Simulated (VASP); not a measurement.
Geometry relaxation, with input and output: Ga$_{4}$As$_{3}$N (part 5 of 5)

Ga$_{4}$As$_{3}$N (Cm, 8 atoms in the cell); Kohn-Sham DFT of a periodic cell, LDA, VASP PAW LDA potentials, recommended, no spin polarisation (VASP 6.6.1); cutoff 300 eV, 4×4×2 k-mesh, Gaussian smearing of 0.02 eV. 

Geometry of the input (Å; fractional positions):
```
0.0000  -2.7197  -2.7197
2.7197  5.4394  -2.7197
5.4394  -2.7197  2.7197
Ga 0.7500  0.5000  0.2500
Ga 0.5000  0.0000  0.5000
Ga 0.2500  0.5000  0.7500
Ga 0.0000  0.0000  0.0000
N  0.9375  0.8750  0.3125
As 0.6875  0.3750  0.5625
As 0.4375  0.8750  0.8125
As 0.1875  0.3750  0.0625
```

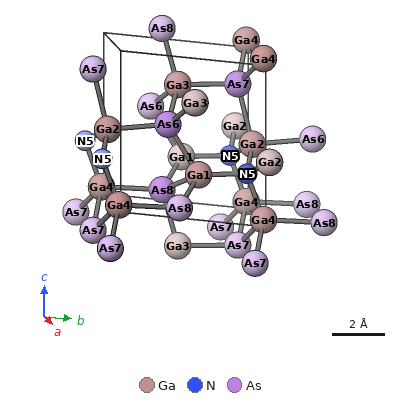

Figure 1. The geometry at step 22, counting from 0 (ball-and-stick view of the cell of the calculation, seen slightly off an axis; neighbours outside the cell are drawn fainter; atoms are numbered from 1 in the order of the input).

Trajectory as extended XYZ, continued
```
8
Lattice="0.0000 -2.6689 -2.6689 2.6095 5.3109 -2.6420 5.2099 -2.6481 2.6481" Properties=species:S:1:pos:R:3:forces:R:3 step=17 energy=-41.53741
Ga    2.8133    0.2198   -2.8886    0.0066  -0.0097   0.0097
Ga    4.8821    2.6573   -2.6573    0.0251   0.0055  -0.0055
Ga    5.1686   -0.0628    0.0628   -0.0074  -0.0053   0.0053
Ga    2.7933    2.4740   -5.1428   -0.0095  -0.0085   0.0085
N     3.9180    1.3353   -4.0042   -0.0122   0.0033  -0.0033
As    3.7696   -1.3247   -1.3441    0.0091   0.0070  -0.0070
As    6.5135    1.3293   -1.3293   -0.0091   0.0028  -0.0028
As    1.4265    1.2981   -1.2981   -0.0024   0.0048  -0.0048
8
Lattice="0.0000 -2.6690 -2.6690 2.6093 5.3109 -2.6419 5.2097 -2.6482 2.6482" Properties=species:S:1:pos:R:3:forces:R:3 step=18 energy=-41.53743
Ga    2.8133    0.2198   -2.8888    0.0046  -0.0128   0.0128
Ga    4.8822    2.6574   -2.6574    0.0202   0.0025  -0.0025
Ga    5.1678   -0.0631    0.0631   -0.0026  -0.0057   0.0057
Ga    2.7926    2.4740   -5.1430   -0.0056  -0.0101   0.0101
N     3.9176    1.3352   -4.0042   -0.0087   0.0066  -0.0066
As    3.7695   -1.3251   -1.3440    0.0072   0.0119  -0.0119
As    6.5131    1.3290   -1.3290   -0.0124   0.0032  -0.0032
As    1.4265    1.2981   -1.2981   -0.0026   0.0045  -0.0045
8
Lattice="0.0000 -2.6694 -2.6694 2.6087 5.3110 -2.6416 5.2094 -2.6484 2.6484" Properties=species:S:1:pos:R:3:forces:R:3 step=19 energy=-41.53742
Ga    2.8133    0.2199   -2.8893   -0.0004  -0.0199   0.0199
Ga    4.8825    2.6577   -2.6577    0.0074  -0.0050   0.0050
Ga    5.1663   -0.0637    0.0637    0.0091  -0.0055   0.0055
Ga    2.7914    2.4739   -5.1433    0.0031  -0.0139   0.0139
N     3.9168    1.3348   -4.0043   -0.0014   0.0139  -0.0139
As    3.7693   -1.3257   -1.3437    0.0041   0.0219  -0.0219
As    6.5123    1.3284   -1.3284   -0.0190   0.0042  -0.0042
As    1.4265    1.2982   -1.2982   -0.0029   0.0043  -0.0043
8
Lattice="0.0000 -2.6691 -2.6691 2.6091 5.3109 -2.6418 5.2097 -2.6483 2.6483" Properties=species:S:1:pos:R:3:forces:R:3 step=20 energy=-41.53743
Ga    2.8133    0.2198   -2.8889    0.0066  -0.0125   0.0125
Ga    4.8823    2.6575   -2.6575    0.0221   0.0022  -0.0022
Ga    5.1674   -0.0633    0.0633   -0.0055  -0.0092   0.0092
Ga    2.7923    2.4740   -5.1431   -0.0083  -0.0097   0.0097
N     3.9174    1.3351   -4.0042   -0.0060   0.0082  -0.0082
As    3.7694   -1.3252   -1.3439    0.0070   0.0138  -0.0138
As    6.5129    1.3288   -1.3288   -0.0137   0.0030  -0.0030
As    1.4265    1.2981   -1.2981   -0.0023   0.0042  -0.0042
8
Lattice="0.0000 -2.6693 -2.6693 2.6089 5.3110 -2.6417 5.2095 -2.6483 2.6483" Properties=species:S:1:pos:R:3:forces:R:3 step=21 energy=-41.53743
Ga    2.8133    0.2198   -2.8891    0.0015  -0.0171   0.0171
Ga    4.8824    2.6576   -2.6576    0.0122  -0.0022   0.0022
Ga    5.1668   -0.0635    0.0635    0.0049  -0.0056   0.0056
Ga    2.7918    2.4739   -5.1432   -0.0001  -0.0125   0.0125
N     3.9171    1.3350   -4.0042   -0.0042   0.0110  -0.0110
As    3.7693   -1.3255   -1.3438    0.0051   0.0182  -0.0182
As    6.5126    1.3286   -1.3286   -0.0166   0.0039  -0.0039
As    1.4265    1.2981   -1.2981   -0.0028   0.0044  -0.0044
8
Lattice="0.0000 -2.6692 -2.6692 2.6090 5.3109 -2.6417 5.2096 -2.6483 2.6483" Properties=species:S:1:pos:R:3:forces:R:3 step=22 energy=-41.53743
Ga    2.8133    0.2198   -2.8890    0.0060  -0.0136   0.0136
Ga    4.8823    2.6575   -2.6575    0.0209   0.0011  -0.0011
Ga    5.1671   -0.0634    0.0634   -0.0035  -0.0091   0.0091
Ga    2.7921    2.4739   -5.1432   -0.0072  -0.0103   0.0103
N     3.9172    1.3350   -4.0042   -0.0055   0.0095  -0.0095
As    3.7694   -1.3253   -1.3439    0.0065   0.0155  -0.0155
As    6.5128    1.3287   -1.3287   -0.0150   0.0029  -0.0029
As    1.4265    1.2981   -1.2981   -0.0023   0.0040  -0.0040
8
Lattice="0.0000 -2.6698 -2.6698 2.6113 5.3110 -2.6412 5.2090 -2.6464 2.6464" Properties=species:S:1:pos:R:3:forces:R:3 step=23 energy=-41.53750
Ga    2.8150    0.2194   -2.8893   -0.0032   0.0032  -0.0032
Ga    4.8860    2.6585   -2.6585   -0.0041   0.0005  -0.0005
Ga    5.1669   -0.0628    0.0628    0.0071   0.0065  -0.0065
Ga    2.7935    2.4731   -5.1429   -0.0019   0.0007  -0.0007
N     3.9187    1.3356   -4.0054    0.0037  -0.0025   0.0025
As    3.7703   -1.3242   -1.3456    0.0076   0.0044  -0.0044
As    6.5135    1.3299   -1.3299   -0.0129  -0.0043   0.0043
As    1.4274    1.2985   -1.2985    0.0037  -0.0086   0.0086
8
Lattice="0.0000 -2.6697 -2.6697 2.6109 5.3110 -2.6413 5.2091 -2.6468 2.6468" Properties=species:S:1:pos:R:3:forces:R:3 step=24 energy=-41.53750
Ga    2.8147    0.2195   -2.8892    0.0008  -0.0018   0.0018
Ga    4.8853    2.6583   -2.6583    0.0057   0.0025  -0.0025
Ga    5.1670   -0.0629    0.0629    0.0022   0.0015  -0.0015
Ga    2.7932    2.4733   -5.1430   -0.0067  -0.0026   0.0026
N     3.9184    1.3354   -4.0051    0.0020   0.0004  -0.0004
As    3.7701   -1.3244   -1.3453    0.0072   0.0074  -0.0074
As    6.5134    1.3297   -1.3297   -0.0135  -0.0021   0.0021
As    1.4272    1.2984   -1.2984    0.0023  -0.0054   0.0054
8
Lattice="0.0000 -2.6697 -2.6697 2.6110 5.3110 -2.6412 5.2090 -2.6466 2.6466" Properties=species:S:1:pos:R:3:forces:R:3 step=25 energy=-41.53750
Ga    2.8148    0.2195   -2.8892   -0.0022   0.0006  -0.0006
Ga    4.8855    2.6584   -2.6584   -0.0012   0.0005  -0.0005
Ga    5.1669   -0.0629    0.0629    0.0061   0.0043  -0.0043
Ga    2.7933    2.4732   -5.1430   -0.0020  -0.0011   0.0011
N     3.9185    1.3355   -4.0052    0.0027  -0.0011   0.0011
As    3.7702   -1.3243   -1.3454    0.0073   0.0063  -0.0063
As    6.5134    1.3297   -1.3297   -0.0132  -0.0029   0.0029
As    1.4273    1.2984   -1.2984    0.0025  -0.0067   0.0067
8
Lattice="0.0000 -2.6700 -2.6700 2.6113 5.3106 -2.6407 5.2101 -2.6465 2.6465" Properties=species:S:1:pos:R:3:forces:R:3 step=26 energy=-41.53752
Ga    2.8152    0.2191   -2.8891   -0.0015   0.0019  -0.0019
Ga    4.8865    2.6581   -2.6581   -0.0003   0.0027  -0.0027
Ga    5.1681   -0.0629    0.0629    0.0004  -0.0037   0.0037
Ga    2.7934    2.4726   -5.1426   -0.0050  -0.0007   0.0007
N     3.9191    1.3350   -4.0050    0.0005   0.0002  -0.0002
As    3.7713   -1.3242   -1.3458    0.0069   0.0012  -0.0012
As    6.5138    1.3293   -1.3293   -0.0018   0.0007  -0.0007
As    1.4276    1.2980   -1.2980    0.0007  -0.0023   0.0023
```

Key numbers

| quantity | value |
| --- | --- |
| outcome | converged |
| space group (tolerance 0.01 Å) | Cm (8) |
| electrons treated | 72 |
| free energy | −41.5375 eV |
| Fermi energy | 5.001 eV |
| gap on the k-point mesh | none (metallic) |
| pressure | −0.03 GPa |
| final volume | 147.51 Å³ |
| largest force (length of the vector) at the end | 0.007 eV/Å |
| final cell | a = 3.776 Å, b = 6.480 Å, c = 6.415 Å, α = 100.31°, β = 90.00°, γ = 106.94° |
| wall time | 4.1 min (CPU time 8.3 min) |
| peak memory | 0.18 GiB |

Remarks

The volume changed by more than 5 % on the plane waves of the start, so the result carries a basis error; a second relaxation from the end is advised.

Hardware used: 2 MPI ranks of Intel Xeon Platinum 8488C (Sapphire Rapids). The host was shared with other jobs.

A closer look at the VASP input:

There is a fault in the input of the VASP run above. ENCUT = 300 eV lies below the default cutoff (ENMAX) of the N potential. An incomplete basis shows most in the stress, where it acts as a false pressure (Pulay stress), and so also in a relaxed cell. The usual choice for stresses is about 1.3 times the largest ENMAX.

The run was repeated with this line in the INCAR, and nothing else changed:

```
ENCUT = 520
```

|  | first run | second run |
| --- | --- | --- |
| relaxed volume per atom (Å³) | 18.44 | 18.90 |
| relaxed length of the first cell vector (Å) | 3.776 | 3.808 |
| relaxed length of the second cell vector (Å) | 6.480 | 6.530 |
| relaxed length of the third cell vector (Å) | 6.415 | 6.470 |

With the change the relaxed volume per atom grows by 0.46 Å³ (2.5 %). As far as this setting goes, the second run's values are the better ones. The other settings and the input cell are as before, and weren't tested.

Both runs used VASP 6.6.1, the later one in a build with local bug fixes that don't change this comparison. The second took 16 min on one core of an Intel Xeon 6975P-C, on a shared host.

The calculation was launched with:

```sh
cat potpaw_LDA.64/Ga_d/POTCAR potpaw_LDA.64/N/POTCAR potpaw_LDA.64/As/POTCAR > POTCAR
mpirun -np 2 vasp_std > vasp.out
```
